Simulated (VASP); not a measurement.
## Run report: In₃GaN₄, geometry relaxation (part 4 of 5)

The same run, continued: In₃GaN₄ (8 atoms in the cell); Kohn-Sham DFT of a periodic cell, LDA, VASP PAW LDA potentials, recommended, no spin polarisation (VASP 6.6.1); cutoff 300 eV, 5×3×5 k-mesh, Gaussian smearing of 0.02 eV. 

Geometry of the input (Å; fractional positions):
```
-1.7263  2.9901  0.0000
-5.1790  -2.9901  0.0000
3.4527  0.0000  5.6218
In 0.2495  0.9162  0.4991
In 0.7495  0.4162  0.4991
In 0.4995  0.8329  0.9991
Ga 0.9995  0.3329  0.9991
N  0.9380  0.6046  0.8759
N  0.4380  0.1046  0.8759
N  0.1880  0.5213  0.3759
N  0.6880  0.0213  0.3759
```

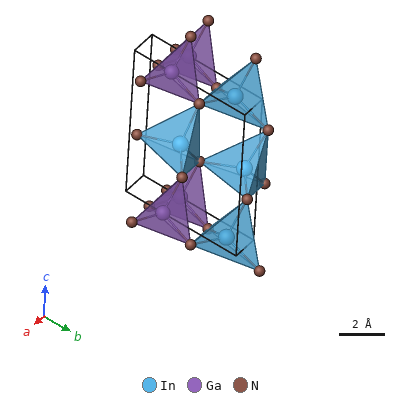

The geometry at step 4, counting from 0 (polyhedral view of the cell of the calculation, seen slightly off an axis; polyhedra are completed across the faces of the cell).

**Parts of OUTCAR, continued**
```
 -----------------------------------------------------------------------------------
     -3.34174     -1.92935      2.79346         0.005764      0.003328     -0.004154
     -1.67844      0.95314      2.64578         0.004341      0.002506      0.000067
     -1.65514     -0.95560      5.41824         0.003159      0.001824     -0.000782
     -1.69115     -0.97639      0.00397        -0.004685     -0.002705     -0.009959
     -1.56426      1.01906      4.74011         0.007718      0.004456      0.003391
      1.57094      0.90698      4.89332         0.001613      0.000931      0.003203
     -1.70729     -0.98570      1.90678        -0.009912     -0.005723      0.005908
      0.01956      1.93348      2.04394        -0.007998     -0.004617      0.002326
 -----------------------------------------------------------------------------------
    total drift:                               -0.000710     -0.000399     -0.001360

  FREE ENERGIE OF THE ION-ELECTRON SYSTEM (eV)
  ---------------------------------------------------
  free  energy   TOTEN  =       -51.4159557194 eV

  energy  without entropy=      -51.4159557194  energy(sigma->0) =      -51.41595572

--------------------------------------- Ionic step       32  -------------------------------------------

 number of electron      71.9999971 magnetization

 Free energy of the ion-electron system (eV)
  ---------------------------------------------------
  ext. energy  EPLUGINS =         0.00000000
  ---------------------------------------------------
  free energy    TOTEN  =       -51.41597361 eV

  energy without entropy =      -51.41597361  energy(sigma->0) =      -51.41597361

 E-fermi :   7.5286     XC(G=0): -11.8508

 val. band max:        7.4017291921   @ k =   0.0000   0.0000   0.0000
 cond. band min:       7.6806779407   @ k =   0.0000   0.0000   0.0000
 fundamental gap:      0.2789487486
 Fermi energy:         7.5285706251

 k-point     1 :       0.0000    0.0000    0.0000
  band No.  band energies     occupation
      1      -8.3618      2.00000
      2      -8.1266      2.00000
      3      -7.9559      2.00000
      4      -7.8524      2.00000
      5      -6.3580      2.00000
      6      -6.3447      2.00000
      7      -6.3274      2.00000
      8      -6.2786      2.00000
      9      -6.1875      2.00000
     10      -6.1660      2.00000
     11      -6.1105      2.00000
     12      -6.0851      2.00000
     13      -5.9632      2.00000
     14      -5.9275      2.00000
     15      -5.8315      2.00000
     16      -5.7938      2.00000
     17      -5.7342      2.00000
     18      -5.7079      2.00000
     19      -5.5821      2.00000
     20      -5.5477      2.00000
     21      -5.5027      2.00000
     22      -4.1477      2.00000
     23      -4.0805      2.00000
     24      -3.6461      2.00000
     25       0.3668      2.00000
     26       0.9550      2.00000
     27       1.2396      2.00000
     28       4.9580      2.00000
     29       5.2573      2.00000
     30       5.5240      2.00000
     31       5.6259      2.00000
     32       6.2212      2.00000
     33       6.3646      2.00000
     34       7.2183      2.00000
     35       7.3066      2.00000
     36       7.4017      2.00000
     37       7.6807      0.00000
     38      10.5481      0.00000
     39      11.0762      0.00000
     40      11.1137      0.00000
     41      14.1124      0.00000
     42      14.6626      0.00000
     43      15.3862      0.00000

 k-point     2 :       0.2000    0.0000    0.0000
  band No.  band energies     occupation
      1      -8.2049      2.00000
      2      -8.1009      2.00000
      3      -7.9473      2.00000
      4      -7.8380      2.00000
      5      -6.3169      2.00000
      6      -6.2926      2.00000
      7      -6.2575      2.00000
      8      -6.2285      2.00000
      9      -6.1875      2.00000
     10      -6.0985      2.00000
     11      -6.0522      2.00000
     12      -5.9801      2.00000
     13      -5.9184      2.00000
     14      -5.9036      2.00000
     15      -5.8724      2.00000
     16      -5.7988      2.00000
     17      -5.7595      2.00000
     18      -5.7034      2.00000
     19      -5.6587      2.00000
     20      -5.6103      2.00000
     21      -5.5272      2.00000
     22      -3.9927      2.00000
     23      -3.8488      2.00000
     24      -3.3923      2.00000
     25       0.8110      2.00000
     26       1.3019      2.00000
     27       1.5852      2.00000
     28       3.4218      2.00000
     29       4.2882      2.00000
     30       4.8288      2.00000
     31       5.1811      2.00000
     32       5.3516      2.00000
     33       5.7568      2.00000
     34       6.0065      2.00000
     35       6.9225      2.00000
     36       7.0068      2.00000
     37       9.4889      0.00000
     38      11.8802      0.00000
     39      11.9381      0.00000
     40      12.5806      0.00000
     41      14.2647      0.00000
     42      14.3940      0.00000
     43      14.7519      0.00000

 k-point     3 :       0.4000    0.0000   -0.0000
  band No.  band energies     occupation
      1      -8.0914      2.00000
      2      -8.0531      2.00000
      3      -7.9631      2.00000
      4      -7.8037      2.00000
      5      -6.2905      2.00000
      6      -6.2574      2.00000
      7      -6.2332      2.00000
      8      -6.1872      2.00000
      9      -6.1381      2.00000
     10      -6.0296      2.00000
     11      -6.0065      2.00000
     12      -5.9527      2.00000
     13      -5.8963      2.00000
     14      -5.8185      2.00000
     15      -5.7912      2.00000
     16      -5.7631      2.00000
     17      -5.7139      2.00000
     18      -5.6455      2.00000
     19      -5.6302      2.00000
     20      -5.5936      2.00000
     21      -4.9242      2.00000
     22      -3.8844      2.00000
     23      -3.5759      2.00000
     24      -3.2264      2.00000
     25       1.0992      2.00000
     26       1.8402      2.00000
     27       2.0121      2.00000
     28       2.7500      2.00000
     29       3.0133      2.00000
     30       3.7050      2.00000
     31       4.1995      2.00000
     32       4.3495      2.00000
     33       5.0242      2.00000
     34       5.5362      2.00000
     35       5.8354      2.00000
     36       6.2710      2.00000
     37      11.2162      0.00000
     38      12.5974      0.00000
     39      12.8347      0.00000
     40      13.0128      0.00000
     41      13.7842      0.00000
     42      14.0944      0.00000
     43      14.2832      0.00000

 k-point     4 :      -0.0000    0.3333    0.0000
  band No.  band energies     occupation
      1      -8.2152      2.00000
      2      -8.0918      2.00000
      3      -7.9512      2.00000
      4      -7.8583      2.00000
      5      -6.3338      2.00000
      6      -6.3220      2.00000
      7      -6.2805      2.00000
      8      -6.1812      2.00000
      9      -6.1547      2.00000
     10      -6.1476      2.00000
     11      -6.0681      2.00000
     12      -6.0049      2.00000
     13      -5.9611      2.00000
     14      -5.9236      2.00000
     15      -5.8283      2.00000
     16      -5.7989      2.00000
     17      -5.7703      2.00000
     18      -5.7448      2.00000
     19      -5.6430      2.00000
     20      -5.5827      2.00000
     21      -5.5504      2.00000
     22      -4.9213      2.00000
     23      -4.1372      2.00000
     24      -3.9917      2.00000
     25       1.2066      2.00000
     26       1.7938      2.00000
     27       2.6762      2.00000
     28       4.1168      2.00000
     29       4.6875      2.00000
     30       5.0383      2.00000
     31       5.3102      2.00000
     32       5.8969      2.00000
     33       6.0278      2.00000
     34       6.2880      2.00000
     35       6.9016      2.00000
     36       7.0730      2.00000
     37       9.6269      0.00000
     38      10.8659      0.00000
     39      11.7104      0.00000
     40      12.0793      0.00000
     41      13.2763      0.00000
     42      14.5084      0.00000
     43      14.9228      0.00000

 k-point     5 :       0.2000    0.3333    0.0000
  band No.  band energies     occupation
      1      -8.1105      2.00000
      2      -8.0801      2.00000
      3      -7.9515      2.00000
      4      -7.8463      2.00000
      5      -6.3173      2.00000
      6      -6.2867      2.00000
      7      -6.2427      2.00000
      8      -6.1998      2.00000
      9      -6.1494      2.00000
     10      -6.0589      2.00000
     11      -6.0231      2.00000
     12      -5.9820      2.00000
     13      -5.9165      2.00000
     14      -5.8835      2.00000
     15      -5.8173      2.00000
     16      -5.7791      2.00000
     17      -5.7598      2.00000
     18      -5.6977      2.00000
     19      -5.6429      2.00000
     20      -5.5636      2.00000
     21      -5.4639      2.00000
     22      -4.7207      2.00000
     23      -4.1588      2.00000
     24      -3.5437      2.00000
     25       1.4649      2.00000
     26       2.0479      2.00000
     27       2.7078      2.00000
     28       3.6028      2.00000
     29       3.8499      2.00000
     30       4.1530      2.00000
     31       4.6194      2.00000
     32       5.3244      2.00000
     33       5.6392      2.00000
     34       6.0236      2.00000
     35       6.4204      2.00000
     36       6.6517      2.00000
     37      10.2170      0.00000
     38      11.6245      0.00000
     39      12.4332      0.00000
     40      12.8196      0.00000
     41      13.9001      0.00000
     42      14.1562      0.00000
     43      14.6775      0.00000

 [... the levels of 18 k-points are left out ...]

 k-point    24 :       0.0000   -0.3333    0.4000
  band No.  band energies     occupation
      1      -8.1882      2.00000
      2      -8.0910      2.00000
      3      -7.9491      2.00000
      4      -7.8746      2.00000
      5      -6.3293      2.00000
      6      -6.3240      2.00000
      7      -6.2546      2.00000
      8      -6.2059      2.00000
      9      -6.1793      2.00000
     10      -6.0841      2.00000
     11      -6.0720      2.00000
     12      -6.0272      2.00000
     13      -5.9573      2.00000
     14      -5.9420      2.00000
     15      -5.8449      2.00000
     16      -5.8148      2.00000
     17      -5.7115      2.00000
     18      -5.7046      2.00000
     19      -5.6281      2.00000
     20      -5.5968      2.00000
     21      -5.5532      2.00000
     22      -5.0251      2.00000
     23      -4.3462      2.00000
     24      -3.8176      2.00000
     25       1.4009      2.00000
     26       1.8330      2.00000
     27       2.7752      2.00000
     28       3.9136      2.00000
     29       4.6336      2.00000
     30       4.9523      2.00000
     31       5.3350      2.00000
     32       5.9263      2.00000
     33       6.0469      2.00000
     34       6.4059      2.00000
     35       6.7072      2.00000
     36       7.0155      2.00000
     37       9.6991      0.00000
     38      10.5098      0.00000
     39      11.6945      0.00000
     40      12.4918      0.00000
     41      13.6458      0.00000
     42      14.3399      0.00000
     43      14.8167      0.00000

------------------------ aborting loop because EDIFF is reached ----------------------------------------

  FORCE on cell =-STRESS in cart. coord.  units (eV):
  Direction    XX          YY          ZZ          XY          YZ          ZX
  --------------------------------------------------------------------------------------
  -------------------------------------------------------------------------------------
  Total       -0.0234497     -0.0128037      0.0087985     -0.0092197     -0.0115554     -0.0200145
  in kB       -0.3589906     -0.1960109      0.1346953     -0.1411446     -0.1769017     -0.3064019
  external PRESSURE =      -0.1401021 kB  Pullay stress =       0.0000000 kB

 VOLUME and BASIS-vectors are now :
 -----------------------------------------------------------------------------
  energy-cutoff  :      300.00
  volume of cell :      104.66
      direct lattice vectors                 reciprocal lattice vectors
    -1.664815965  2.883545834 -0.000000000    -0.150050864  0.260163344  0.092081318
    -5.013032669 -2.894275764  0.008411882    -0.149494468 -0.086310671  0.091830365
     3.332093209  0.001421026  5.425788631     0.000231769  0.000133812  0.184162635

 POSITION                                       TOTAL-FORCE (eV/Angst)
 -----------------------------------------------------------------------------------
     -3.34164     -1.92930      2.79390        -0.004677     -0.002700     -0.003417
     -1.67866      0.95319      2.64594        -0.001380     -0.000797     -0.001624
     -1.65455     -0.95526      5.41843         0.002350      0.001356      0.002791
     -1.69070     -0.97613      0.00409        -0.003877     -0.002238     -0.007080
     -1.56381      1.01950      4.74033         0.002679      0.001547      0.002369
      1.57093      0.90698      4.89387         0.003292      0.001901      0.001950
     -1.70797     -0.98610      1.90714         0.001597      0.000922      0.002795
      0.01889      1.93327      2.04389         0.000017      0.000010      0.002217
 -----------------------------------------------------------------------------------
    total drift:                               -0.001282     -0.000730     -0.000008

  FREE ENERGIE OF THE ION-ELECTRON SYSTEM (eV)
  ---------------------------------------------------
  free  energy   TOTEN  =       -51.4159736094 eV

  energy  without entropy=      -51.4159736094  energy(sigma->0) =      -51.41597361

 reached required accuracy - stopping structural energy minimisation
```

**CONTCAR**
```
In3GaN4
   1.00000000000000
    -1.6648159649454419    2.8835458337803770   -0.0000000000541664
    -5.0130326690412188   -2.8942757637481735    0.0084118815429023
     3.3320932091859650    0.0014210257310413    5.4257886305048668
  In              Ga              N
     3     1     4
Direct
     0.2567494101791231    0.9226398484152525    0.5134988303581179
     0.7435112047388154    0.4116580149497323    0.4870224194775243
     0.4986807572227727    0.8273718939880242    0.9973615044457003
     0.0001157574689431    0.3373761975024120    0.0002315049379496
     0.9363825962377054    0.5810926403401413    0.8727652024758110
     0.4508767020722099    0.1362787633916251    0.9017534141451110
     0.1753476761032132    0.5155762463278455    0.3506953422053563
     0.6883358959772172    0.0180063950849665    0.3766717819544292

  0.00000000E+00  0.00000000E+00  0.00000000E+00
  0.00000000E+00  0.00000000E+00  0.00000000E+00
  0.00000000E+00  0.00000000E+00  0.00000000E+00
  0.00000000E+00  0.00000000E+00  0.00000000E+00
  0.00000000E+00  0.00000000E+00  0.00000000E+00
  0.00000000E+00  0.00000000E+00  0.00000000E+00
  0.00000000E+00  0.00000000E+00  0.00000000E+00
  0.00000000E+00  0.00000000E+00  0.00000000E+00
```

**Trajectory as extended XYZ (Å, eV, eV/Å), 32 frames, from step=0 to step=31**
```
8
Lattice="-1.7263 2.9901 0.0000 -5.1790 -2.9901 0.0000 3.4527 0.0000 5.6218" Properties=species:S:1:pos:R:3:forces:R:3 step=0 energy=-50.18350
In   -3.4527   -1.9934    2.8058   -0.1364  -0.0788  -0.1432
In   -1.7263    0.9967    2.8058    0.1428   0.0825  -0.2105
In   -1.7263   -0.9967    5.6167    0.1337   0.0772   0.2343
Ga    0.0000    1.9934    5.6167   -0.1471  -0.0849   0.1017
N    -1.7263    0.9967    4.9243    1.5162   0.8754   0.5871
N     1.7263    0.9967    4.9243   -1.5040  -0.8683   1.2239
N    -1.7263   -0.9967    2.1133   -0.0028  -0.0016  -1.7882
N     0.0000    1.9934    2.1133   -0.0024  -0.0014  -0.0050
8
Lattice="-1.5882 2.7509 -0.0000 -4.7599 -2.7481 -0.0004 3.1744 -0.0012 5.1503" Properties=species:S:1:pos:R:3:forces:R:3 step=1 energy=-49.20657
In   -3.1792   -1.8355    2.5637    0.5755   0.3323   1.0269
In   -1.5809    0.9212    2.5609   -0.6681  -0.3858   0.2074
In   -4.7548   -0.9112    0.0053   -0.4529  -0.2615  -1.0492
Ga   -0.0070    1.8299    5.1499    0.2172   0.1254  -0.1124
N    -1.5199    0.9564    4.5369    1.2251   0.7073   0.3272
N     1.5202    0.8777    4.5652   -0.9929  -0.5732   0.9750
N    -1.5866   -0.9161    1.8568   -0.0514  -0.0297  -1.5479
N    -0.0008    1.8335    1.9358    0.1475   0.0851   0.1731
8
Lattice="-1.6681 2.8892 -0.0000 -5.0023 -2.8881 -0.0002 3.3353 -0.0005 5.4230" Properties=species:S:1:pos:R:3:forces:R:3 step=2 energy=-51.05106
In   -3.3372   -1.9267    2.7039    0.0164   0.0095   0.1273
In   -1.6652    0.9647    2.7028   -0.0315  -0.0182  -0.1540
In   -1.6650   -0.9613    5.4219   -0.0007  -0.0004  -0.0366
Ga   -0.0027    1.9246    5.4197   -0.1394  -0.0805   0.1276
N    -1.6415    0.9785    4.7600    1.6451   0.9498   0.6027
N     1.6416    0.9478    4.7710   -1.5088  -0.8711   1.2801
N    -1.6674   -0.9627    2.0078   -0.0167  -0.0097  -1.9812
N    -0.0003    1.9260    2.0385    0.0356   0.0206   0.0342
8
Lattice="-1.6656 2.8850 -0.0000 -4.9948 -2.8837 -0.0002 3.3304 -0.0005 5.4145" Properties=species:S:1:pos:R:3:forces:R:3 step=3 energy=-51.05316
In   -3.3323   -1.9239    2.6996    0.0278   0.0161   0.1469
In   -1.6626    0.9634    2.6984   -0.0440  -0.0254  -0.1474
In   -1.6624   -0.9598    5.4136   -0.0105  -0.0061  -0.0568
Ga   -0.0029    1.9216    5.4113   -0.1354  -0.0782   0.1257
N    -1.6377    0.9778    4.7531    1.6434   0.9488   0.5996
N     1.6378    0.9456    4.7647   -1.5016  -0.8669   1.2768
N    -1.6649   -0.9612    2.0031   -0.0176  -0.0102  -1.9814
N    -0.0003    1.9231    2.0353    0.0379   0.0219   0.0365
8
Lattice="-1.6666 2.8866 -0.0000 -4.9955 -2.8842 0.0047 3.3272 -0.0034 5.3976" Properties=species:S:1:pos:R:3:forces:R:3 step=4 energy=-51.37315
In   -3.3345   -1.9252    2.7009    0.3223   0.1861   0.5624
In   -1.6661    0.9625    2.6842   -0.3168  -0.1829  -0.0400
In   -1.6661   -0.9619    5.4000   -0.1603  -0.0925  -0.5188
Ga   -1.6747   -0.9669    0.0046    0.2270   0.1311  -0.1672
N    -1.5606    1.0234    4.7709   -0.0889  -0.0514  -0.1368
N     1.5594    0.9003    4.8136    0.0009   0.0005   0.1437
N    -1.6674   -0.9626    1.9020   -0.0384  -0.0222   0.0650
N    -0.0006    1.9241    2.0306    0.0541   0.0313   0.0918
8
Lattice="-1.6666 2.8866 -0.0000 -4.9955 -2.8842 0.0046 3.3273 -0.0034 5.3979" Properties=species:S:1:pos:R:3:forces:R:3 step=5 energy=-51.37330
In   -3.3345   -1.9252    2.7008    0.3171   0.1831   0.5558
In   -1.6660    0.9625    2.6845   -0.3118  -0.1800  -0.0417
In   -1.6660   -0.9619    5.4003   -0.1592  -0.0919  -0.5111
Ga   -1.6745   -0.9668    0.0044    0.2148   0.1240  -0.1568
N    -1.5621    1.0225    4.7705   -0.0471  -0.0272  -0.1189
N     1.5610    0.9012    4.8126   -0.0293  -0.0169   0.1672
N    -1.6673   -0.9626    1.9041   -0.0383  -0.0221   0.0149
N    -0.0006    1.9241    2.0307    0.0538   0.0311   0.0905
8
Lattice="-1.6748 2.9009 -0.0000 -5.0392 -2.9094 0.0027 3.3548 0.0030 5.4564" Properties=species:S:1:pos:R:3:forces:R:3 step=6 energy=-51.37780
In   -3.3492   -1.9337    2.7525   -0.0659  -0.0381   0.0497
In   -1.6901    0.9582    2.7106    0.1749   0.1010  -0.1164
In   -1.6858   -0.9733    5.4350    0.0452   0.0261   0.2697
Ga   -0.0003    1.9338    5.4536   -0.1358  -0.0784   0.0748
N    -1.5697    1.0276    4.8172    0.0008   0.0005  -0.1760
N     1.5716    0.9074    4.8744    0.0671   0.0388   0.0909
N    -1.6830   -0.9717    1.9201   -0.0652  -0.0376  -0.0881
N     0.0056    1.9371    2.0566   -0.0212  -0.0122  -0.1045
8
Lattice="-1.6709 2.8941 -0.0000 -5.0185 -2.8974 0.0036 3.3418 -0.0000 5.4286" Properties=species:S:1:pos:R:3:forces:R:3 step=7 energy=-51.39529
In   -3.3422   -1.9296    2.7280    0.1107   0.0639   0.2850
In   -1.6787    0.9602    2.6982   -0.0467  -0.0270  -0.0833
In   -1.6764   -0.9679    5.4185   -0.0508  -0.0294  -0.0788
Ga   -0.0067    1.9255    5.4293    0.0248   0.0143  -0.0315
N    -1.5661    1.0252    4.7951   -0.0178  -0.0103  -0.1488
N     1.5666    0.9045    4.8452    0.0219   0.0127   0.1267
N    -1.6756   -0.9674    1.9125   -0.0531  -0.0306  -0.0437
N     0.0026    1.9309    2.0443    0.0111   0.0064  -0.0257
```

(Continued in part 5 of 5.)

Cost: the LDA cell relaxation behind this (8 atoms in its input) took 7.6 min on 2 MPI ranks of Intel Xeon Platinum 8488C (Sapphire Rapids). The command was `mpirun -np 2 vasp_std > vasp.out`. The host was shared, so the time is rough.

Checking the settings:

There is a fault in the input of the VASP run above. ENCUT = 300 eV lies below the default cutoff (ENMAX) of the N potential. An incomplete basis shows most in the stress, where it acts as a false pressure (Pulay stress), and so also in a relaxed cell. The usual choice for stresses is about 1.3 times the largest ENMAX.

The run was repeated with this line in the INCAR, all else as before:

```
ENCUT = 520
```

|  | first run | second run |
| --- | --- | --- |
| relaxed volume per atom (Å³) | 13.08 | 14.03 |
| relaxed length of the first cell vector (Å) | 3.330 | 3.414 |
| relaxed length of the second cell vector (Å) | 5.789 | 5.925 |
| relaxed length of the third cell vector (Å) | 6.367 | 6.506 |
| gap on the k mesh (eV) | 0.28 | 0.13 |

With the change the relaxed volume per atom grows by 0.95 Å³ (7.3 %) and the gap falls by 0.15 eV. As far as this setting goes, the second run's values are the better ones. The other settings and the input cell are as before, and weren't tested.

Both runs used VASP 6.6.1, the later one in a build with local bug fixes that don't change this comparison. The second took 19 min on one core of an Intel Xeon Platinum 8375C, on a shared host.
